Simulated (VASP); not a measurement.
Run report: WC, core levels calculation (part 2 of 2)

WC (16 atoms in the cell); Kohn-Sham DFT of a periodic cell, PBEsol, VASP PAW PBE potentials, recommended, no spin polarisation (VASP 6.6.1); cutoff 300 eV, 6×6×6 k-mesh, methfessel-paxton of 0.1 eV. The structure derives from an entry of the Crystallography Open Database.

Geometry of the input (Å; fractional positions):
```
5.8130  0.0000  0.0000
-2.9065  5.0342  0.0000
0.0000  0.0000  5.6732
W  0.0000  0.0000  0.0000
W  0.0000  0.0000  0.5000
W  -0.0000  0.5000  0.0000
W  -0.0000  0.5000  0.5000
W  0.5000  0.0000  0.0000
W  0.5000  0.0000  0.5000
W  0.5000  0.5000  0.0000
W  0.5000  0.5000  0.5000
C  0.3333  0.1667  0.2500
C  0.3333  0.1667  0.7500
C  0.3333  0.6667  0.2500
C  0.3333  0.6667  0.7500
C  0.8333  0.1667  0.2500
C  0.8333  0.1667  0.7500
C  0.8333  0.6667  0.2500
C  0.8333  0.6667  0.7500
```

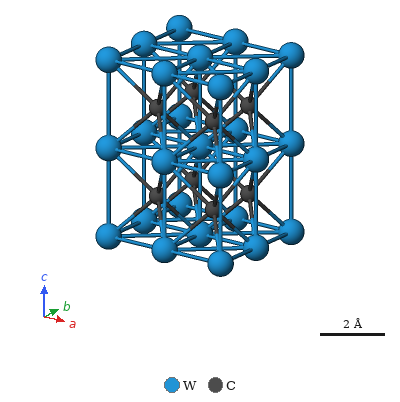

Fig. 1: The input geometry (ball-and-stick view of the cell of the calculation, seen slightly off an axis).

### Parts of OUTCAR, continued
```
 k-point     2 :       0.1667    0.0000    0.0000
  band No.  band energies     occupation
      1     -62.9730      2.00000
      2     -62.9318      2.00000
      3     -62.9226      2.00000
      4     -62.9185      2.00000
      5     -62.9185      2.00000
      6     -62.8830      2.00000
      7     -62.8790      2.00000
      8     -62.8790      2.00000
      9     -27.7077      2.00000
     10     -27.6590      2.00000
     11     -27.6590      2.00000
     12     -27.6365      2.00000
     13     -27.5582      2.00000
     14     -27.5466      2.00000
     15     -27.5466      2.00000
     16     -27.5464      2.00000
     17     -27.5464      2.00000
     18     -27.5249      2.00000
     19     -27.0937      2.00000
     20     -27.0937      2.00000
     21     -27.0488      2.00000
     22     -27.0115      2.00000
     23     -27.0115      2.00000
     24     -26.9693      2.00000
     25     -26.9641      2.00000
     26     -26.9271      2.00000
     27     -26.8821      2.00000
     28     -26.8663      2.00000
     29     -26.8587      2.00000
     30     -26.8587      2.00000
     31     -26.8552      2.00000
     32     -26.8130      2.00000
     33      -3.3492      2.00000
     34      -0.4758      2.00000
     35      -0.3090      2.00000
     36      -0.3078      2.00000
     37      -0.3078      2.00000
     38      -0.1478      2.00000
     39      -0.1478      2.00000
     40       0.4603      2.00000
     41       2.4924      2.00000
     42       3.9823      2.00000
     43       3.9823      2.00000
     44       4.0942      2.00000
     45       4.4668      2.00000
     46       4.6236      2.00000
     47       4.6236      2.00000
     48       5.6214      2.00000
     49       5.6214      2.00000
     50       6.6612      2.00000
     51       6.7312      2.00000
     52       6.8801      2.00000
     53       7.3389      2.00000
     54       7.3389      2.00000
     55       7.3765      2.00000
     56       7.3990      2.00000
     57       7.3990      2.00000
     58       7.4846      2.00000
     59       7.5176      2.00000
     60       7.7858      2.00000
     61       7.7858      2.00000
     62       7.7920      2.00000
     63       8.7163      2.00000
     64       8.8032      2.00000
     65      10.0327      2.00000
     66      10.3062      2.00000
     67      10.4869      2.00000
     68      10.4869      2.00000
     69      10.5474      2.00000
     70      10.5816      2.00003
     71      10.6451      2.00096
     72      10.8233      2.02448
     73      10.8233      2.02448
     74      12.9510      0.00000
     75      12.9510      0.00000
     76      13.3322      0.00000
     77      14.1057      0.00000
     78      14.7745      0.00000
     79      14.8481      0.00000
     80      14.8819      0.00000
     81      14.8878      0.00000
     82      14.8958      0.00000
     83      15.3296      0.00000
     84      15.4968      0.00000

 k-point     3 :       0.3333    0.0000    0.0000
  band No.  band energies     occupation
      1     -62.9619      2.00000
      2     -62.9333      2.00000
      3     -62.9214      2.00000
      4     -62.9185      2.00000
      5     -62.9185      2.00000
      6     -62.8932      2.00000
      7     -62.8792      2.00000
      8     -62.8792      2.00000
      9     -27.6764      2.00000
     10     -27.5901      2.00000
     11     -27.5872      2.00000
     12     -27.5872      2.00000
     13     -27.5468      2.00000
     14     -27.5468      2.00000
     15     -27.4926      2.00000
     16     -27.4782      2.00000
     17     -27.4782      2.00000
     18     -27.3883      2.00000
     19     -27.1714      2.00000
     20     -27.1714      2.00000
     21     -27.0848      2.00000
     22     -27.0848      2.00000
     23     -27.0830      2.00000
     24     -27.0140      2.00000
     25     -27.0018      2.00000
     26     -26.9435      2.00000
     27     -26.9365      2.00000
     28     -26.9176      2.00000
     29     -26.8871      2.00000
     30     -26.8587      2.00000
     31     -26.8587      2.00000
     32     -26.8465      2.00000
     33      -2.8318      2.00000
     34      -1.2139      2.00000
     35      -0.1843      2.00000
     36      -0.1843      2.00000
     37      -0.1538      2.00000
     38      -0.1124      2.00000
     39      -0.1124      2.00000
     40       0.2895      2.00000
     41       3.1177      2.00000
     42       4.2012      2.00000
     43       4.2012      2.00000
     44       4.3449      2.00000
     45       4.6420      2.00000
     46       4.8314      2.00000
     47       4.8314      2.00000
     48       4.9816      2.00000
     49       4.9816      2.00000
     50       6.2521      2.00000
     51       7.0626      2.00000
     52       7.2621      2.00000
     53       7.2621      2.00000
     54       7.2666      2.00000
     55       7.3679      2.00000
     56       7.5367      2.00000
     57       7.5367      2.00000
     58       7.7665      2.00000
     59       7.9324      2.00000
     60       8.1666      2.00000
     61       8.2824      2.00000
     62       8.3947      2.00000
     63       8.6528      2.00000
     64       8.6528      2.00000
     65       9.4399      2.00000
     66       9.5698      2.00000
     67       9.6228      2.00000
     68       9.7303      2.00000
     69      10.0313      2.00000
     70      10.0313      2.00000
     71      10.4913      2.00000
     72      10.4913      2.00000
     73      11.2576     -0.00001
     74      12.3859     -0.00000
     75      12.3859     -0.00000
     76      13.4846      0.00000
     77      13.6115      0.00000
     78      13.8295      0.00000
     79      13.8295      0.00000
     80      13.9304      0.00000
     81      14.6084      0.00000
     82      15.3796      0.00000
     83      15.4167      0.00000
     84      15.5984      0.00000

 k-point     4 :       0.5000    0.0000    0.0000
  band No.  band energies     occupation
      1     -62.9478      2.00000
      2     -62.9478      2.00000
      3     -62.9186      2.00000
      4     -62.9186      2.00000
      5     -62.9072      2.00000
      6     -62.9072      2.00000
      7     -62.8792      2.00000
      8     -62.8792      2.00000
      9     -27.6334      2.00000
     10     -27.6334      2.00000
     11     -27.5468      2.00000
     12     -27.5468      2.00000
     13     -27.5386      2.00000
     14     -27.5386      2.00000
     15     -27.4319      2.00000
     16     -27.4319      2.00000
     17     -27.2909      2.00000
     18     -27.2909      2.00000
     19     -27.2231      2.00000
     20     -27.2231      2.00000
     21     -27.1976      2.00000
     22     -27.1976      2.00000
     23     -27.1336      2.00000
     24     -27.1336      2.00000
     25     -26.9661      2.00000
     26     -26.9661      2.00000
     27     -26.9153      2.00000
     28     -26.9153      2.00000
     29     -26.8917      2.00000
     30     -26.8917      2.00000
     31     -26.8587      2.00000
     32     -26.8587      2.00000
     33      -2.0722      2.00000
     34      -2.0722      2.00000
     35      -0.1172      2.00000
     36      -0.1172      2.00000
     37      -0.0953      2.00000
     38      -0.0953      2.00000
     39       0.0639      2.00000
     40       0.0639      2.00000
     41       3.8663      2.00000
     42       3.8663      2.00000
     43       4.3286      2.00000
     44       4.3286      2.00000
     45       4.5323      2.00000
     46       4.5323      2.00000
     47       5.1967      2.00000
     48       5.1967      2.00000
     49       5.4105      2.00000
     50       5.4105      2.00000
     51       7.1923      2.00000
     52       7.1923      2.00000
     53       7.5644      2.00000
     54       7.5644      2.00000
     55       7.6151      2.00000
     56       7.6151      2.00000
     57       7.6985      2.00000
     58       7.6985      2.00000
     59       7.8214      2.00000
     60       7.8214      2.00000
     61       8.6508      2.00000
     62       8.6508      2.00000
     63       8.9778      2.00000
     64       8.9778      2.00000
     65       8.9915      2.00000
     66       8.9915      2.00000
     67       9.1597      2.00000
     68       9.1597      2.00000
     69       9.6307      2.00000
     70       9.6307      2.00000
     71      10.5339      2.00000
     72      10.5339      2.00000
     73      12.1291     -0.00000
     74      12.1291     -0.00000
     75      12.3146     -0.00000
     76      12.3146     -0.00000
     77      13.3420      0.00000
     78      13.3420      0.00000
     79      13.7018      0.00000
     80      13.7018      0.00000
     81      14.6523      0.00000
     82      14.6523      0.00000
     83      15.7978      0.00000
     84      15.8441      0.00000

 k-point     5 :       0.1667    0.1667    0.0000
  band No.  band energies     occupation
      1     -62.9657      2.00000
      2     -62.9259      2.00000
      3     -62.9259      2.00000
      4     -62.9247      2.00000
      5     -62.9147      2.00000
      6     -62.8862      2.00000
      7     -62.8862      2.00000
      8     -62.8760      2.00000
      9     -27.6864      2.00000
     10     -27.6215      2.00000
     11     -27.5685      2.00000
     12     -27.5685      2.00000
     13     -27.5657      2.00000
     14     -27.5657      2.00000
     15     -27.5366      2.00000
     16     -27.5111      2.00000
     17     -27.4576      2.00000
     18     -27.4576      2.00000
     19     -27.1938      2.00000
     20     -27.1059      2.00000
     21     -27.0655      2.00000
     22     -27.0655      2.00000
     23     -27.0310      2.00000
     24     -26.9850      2.00000
     25     -26.9850      2.00000
     26     -26.9529      2.00000
     27     -26.9501      2.00000
     28     -26.9096      2.00000
     29     -26.8729      2.00000
     30     -26.8729      2.00000
     31     -26.8520      2.00000
     32     -26.8387      2.00000
     33      -2.9986      2.00000
     34      -0.7094      2.00000
     35      -0.7094      2.00000
     36      -0.2166      2.00000
     37      -0.2166      2.00000
     38      -0.2027      2.00000
     39       0.1865      2.00000
     40       0.3442      2.00000
     41       2.9244      2.00000
     42       4.0676      2.00000
     43       4.3471      2.00000
     44       4.3471      2.00000
     45       4.5823      2.00000
     46       4.5823      2.00000
     47       4.6103      2.00000
     48       5.0067      2.00000
     49       5.9550      2.00000
     50       5.9550      2.00000
     51       6.4506      2.00000
     52       7.0295      2.00000
     53       7.2976      2.00000
     54       7.4350      2.00000
     55       7.6381      2.00000
     56       7.6381      2.00000
     57       7.6771      2.00000
     58       7.6771      2.00000
     59       7.9265      2.00000
     60       7.9265      2.00000
     61       8.1078      2.00000
     62       8.1934      2.00000
     63       8.6478      2.00000
     64       8.6700      2.00000
     65       9.5704      2.00000
     66       9.8398      2.00000
     67       9.9100      2.00000
     68       9.9100      2.00000
     69      10.0383      2.00000
     70      10.0383      2.00000
     71      10.5277      2.00000
     72      10.7930      2.07082
     73      11.0547     -0.06285
     74      12.2634     -0.00000
     75      13.0972      0.00000
     76      13.0972      0.00000
     77      13.9519      0.00000
     78      14.1669      0.00000
     79      14.4161      0.00000
     80      14.4163      0.00000
     81      14.6271      0.00000
     82      14.6344      0.00000
     83      15.4193      0.00000
     84      15.5073      0.00000

 [... the levels of 18 k-points are left out ...]

 k-point    24 :       0.3333    0.0000    0.5000
  band No.  band energies     occupation
      1     -62.9422      2.00000
      2     -62.9422      2.00000
      3     -62.9135      2.00000
      4     -62.9135      2.00000
      5     -62.8988      2.00000
      6     -62.8988      2.00000
      7     -62.8988      2.00000
      8     -62.8988      2.00000
      9     -27.5332      2.00000
     10     -27.5332      2.00000
     11     -27.5331      2.00000
     12     -27.5331      2.00000
     13     -27.4418      2.00000
     14     -27.4418      2.00000
     15     -27.3209      2.00000
     16     -27.3209      2.00000
     17     -27.2464      2.00000
     18     -27.2464      2.00000
     19     -27.2109      2.00000
     20     -27.2109      2.00000
     21     -27.2109      2.00000
     22     -27.2109      2.00000
     23     -27.1283      2.00000
     24     -27.1283      2.00000
     25     -27.1283      2.00000
     26     -27.1283      2.00000
     27     -27.0419      2.00000
     28     -27.0419      2.00000
     29     -26.9756      2.00000
     30     -26.9756      2.00000
     31     -26.8822      2.00000
     32     -26.8822      2.00000
     33      -1.5962      2.00000
     34      -1.5962      2.00000
     35      -0.5740      2.00000
     36      -0.5740      2.00000
     37      -0.0042      2.00000
     38      -0.0042      2.00000
     39      -0.0042      2.00000
     40      -0.0042      2.00000
     41       4.4795      2.00000
     42       4.4795      2.00000
     43       4.4795      2.00000
     44       4.4795      2.00000
     45       4.5257      2.00000
     46       4.5257      2.00000
     47       5.5275      2.00000
     48       5.5275      2.00000
     49       6.4448      2.00000
     50       6.4448      2.00000
     51       6.4448      2.00000
     52       6.4448      2.00000
     53       6.9612      2.00000
     54       6.9612      2.00000
     55       7.2381      2.00000
     56       7.2381      2.00000
     57       7.3620      2.00000
     58       7.3620      2.00000
     59       7.3620      2.00000
     60       7.3620      2.00000
     61       8.2159      2.00000
     62       8.2159      2.00000
     63       8.4327      2.00000
     64       8.4327      2.00000
     65       9.3090      2.00000
     66       9.3090      2.00000
     67       9.7034      2.00000
     68       9.7034      2.00000
     69       9.7906      2.00000
     70       9.7906      2.00000
     71       9.7906      2.00000
     72       9.7906      2.00000
     73      11.6393     -0.00000
     74      11.6393     -0.00000
     75      13.1930      0.00000
     76      13.1930      0.00000
     77      13.8774      0.00000
     78      13.8774      0.00000
     79      14.3138      0.00000
     80      14.3138      0.00000
     81      14.3140      0.00000
     82      14.3141      0.00000
     83      14.4791      0.00000
     84      14.4791      0.00000

 [... further k-points ...]

 [bands above 84 left out]

------------------------ aborting loop because EDIFF is reached ----------------------------------------

  FORCE on cell =-STRESS in cart. coord.  units (eV):
  Direction    XX          YY          ZZ          XY          YZ          ZX
  --------------------------------------------------------------------------------------
  -------------------------------------------------------------------------------------
  Total      -10.8697034    -10.8697034    -11.4489075     -0.0000000     -0.0000000      0.0000000
  in kB     -104.8984100   -104.8984100   -110.4880367     -0.0000000     -0.0000000      0.0000000
  external PRESSURE =    -106.7616189 kB  Pullay stress =       0.0000000 kB

 VOLUME and BASIS-vectors are now :
 -----------------------------------------------------------------------------
  energy-cutoff  :      300.00
  volume of cell :      166.02
      direct lattice vectors                 reciprocal lattice vectors
     5.813000000  0.000000000  0.000000000     0.172028213  0.099320535  0.000000000
    -2.906500000  5.034205672  0.000000000     0.000000000  0.198641070  0.000000000
     0.000000000  0.000000000  5.673200000     0.000000000  0.000000000  0.176267362

 POSITION                                       TOTAL-FORCE (eV/Angst)
 -----------------------------------------------------------------------------------
      0.00000      0.00000      0.00000         0.000000     -0.000000     -0.000000
      0.00000      0.00000      2.83660         0.000000     -0.000000      0.000000
     -1.45325      2.51710      0.00000         0.000000     -0.000000     -0.000000
     -1.45325      2.51710      2.83660         0.000000     -0.000000      0.000000
      2.90650      0.00000      0.00000         0.000000     -0.000000     -0.000000
      2.90650      0.00000      2.83660         0.000000     -0.000000      0.000000
      1.45325      2.51710      0.00000         0.000000     -0.000000     -0.000000
      1.45325      2.51710      2.83660         0.000000     -0.000000      0.000000
      1.45325      0.83903      1.41830        -0.000000      0.000000      0.000000
      1.45325      0.83903      4.25490        -0.000000      0.000000      0.000000
      0.00000      3.35614      1.41830        -0.000000      0.000000     -0.000000
      0.00000      3.35614      4.25490        -0.000000      0.000000      0.000000
      4.35975      0.83903      1.41830         0.000000      0.000000      0.000000
      4.35975      0.83903      4.25490         0.000000      0.000000      0.000000
      2.90650      3.35614      1.41830        -0.000000      0.000000     -0.000000
      2.90650      3.35614      4.25490        -0.000000      0.000000     -0.000000
 -----------------------------------------------------------------------------------
    total drift:                               -0.000002      0.000001      0.000000

  FREE ENERGIE OF THE ION-ELECTRON SYSTEM (eV)
  ---------------------------------------------------
  free  energy   TOTEN  =      -191.3006155692 eV

  energy  without entropy=     -191.3025874505  energy(sigma->0) =     -191.30127286
```

### CONTCAR
```
WC
   1.00000000000000
     5.8129999999999997    0.0000000000000000    0.0000000000000000
    -2.9064999999999999    5.0342056719999997    0.0000000000000000
     0.0000000000000000    0.0000000000000000    5.6731999999999996
  W               C
     8     8
Direct
     0.0000000000000000    0.0000000000000000    0.0000000000000000
     0.0000000000000000    0.0000000000000000    0.5000000000000000
     0.0000000000000000    0.5000000000000000    0.0000000000000000
     0.0000000000000000    0.5000000000000000    0.5000000000000000
     0.5000000000000000    0.0000000000000000    0.0000000000000000
     0.5000000000000000    0.0000000000000000    0.5000000000000000
     0.5000000000000000    0.5000000000000000    0.0000000000000000
     0.5000000000000000    0.5000000000000000    0.5000000000000000
     0.3333333333999988    0.1666666666000012    0.2500000000000000
     0.3333333333999988    0.1666666666000012    0.7500000000000000
     0.3333333333999988    0.6666666667000030    0.2500000000000000
     0.3333333333999988    0.6666666667000030    0.7500000000000000
     0.8333333333999988    0.1666666666000012    0.2500000000000000
     0.8333333333999988    0.1666666666000012    0.7500000000000000
     0.8333333333999988    0.6666666667000030    0.2500000000000000
     0.8333333333999988    0.6666666667000030    0.7500000000000000

  0.00000000E+00  0.00000000E+00  0.00000000E+00
  0.00000000E+00  0.00000000E+00  0.00000000E+00
  0.00000000E+00  0.00000000E+00  0.00000000E+00
  0.00000000E+00  0.00000000E+00  0.00000000E+00
  0.00000000E+00  0.00000000E+00  0.00000000E+00
  0.00000000E+00  0.00000000E+00  0.00000000E+00
  0.00000000E+00  0.00000000E+00  0.00000000E+00
  0.00000000E+00  0.00000000E+00  0.00000000E+00
  0.00000000E+00  0.00000000E+00  0.00000000E+00
  0.00000000E+00  0.00000000E+00  0.00000000E+00
  0.00000000E+00  0.00000000E+00  0.00000000E+00
  0.00000000E+00  0.00000000E+00  0.00000000E+00
  0.00000000E+00  0.00000000E+00  0.00000000E+00
  0.00000000E+00  0.00000000E+00  0.00000000E+00
  0.00000000E+00  0.00000000E+00  0.00000000E+00
  0.00000000E+00  0.00000000E+00  0.00000000E+00
```

### Summary

```csv
quantity,value
outcome,converged
space group (tolerance 0.01 Å),P-6m2 (187)
electrons treated,144
free energy,−191.3006 eV
Fermi energy of the self-consistent step,10.914 eV
gap on the k-point mesh,none (metallic)
pressure,−10.68 GPa
largest force (length of the vector),under 0.001 eV/Å
wall time,37 s (CPU time 2.3 min)
peak memory,0.25 GiB
```

### Notes

Spin–orbit coupling is left out, which matters for W. The cell is under a tension of 10.7 GPa at this level, so it is not at its volume of zero pressure.

Hardware: 4 MPI ranks of AMD EPYC 9R45 (Zen 5). The host was shared with other jobs.

A second look at the settings:

There is a fault in the input of the VASP run above. ENCUT = 300 eV lies below the default cutoff (ENMAX) of the C potential. An incomplete basis shows most in the stress, where it acts as a false pressure (Pulay stress), and so also in a relaxed cell. The usual choice for stresses is about 1.3 times the largest ENMAX.

The run was repeated with this line in the INCAR, and nothing else changed:

```
ENCUT = 520
```

|  | first run | second run |
| --- | --- | --- |
| pressure (GPa) | -10.68 | -2.19 |

With the change the pressure rises by 8.49 GPa. As far as this setting goes, the second run's values are the better ones. The other settings and the input cell are as before, and weren't tested. The first pressure is no guide to how far the cell lies from equilibrium.

Both runs used VASP 6.6.1, the later one in a build with local bug fixes that don't change this comparison. The second took 6.5 min on one core of an Intel Xeon 6975P-C, on a shared host.

The calculation was launched with:

```sh
cat potpaw_PBE.64/W_sv/POTCAR potpaw_PBE.64/C/POTCAR > POTCAR
mpirun -np 4 vasp_std > vasp.out
```
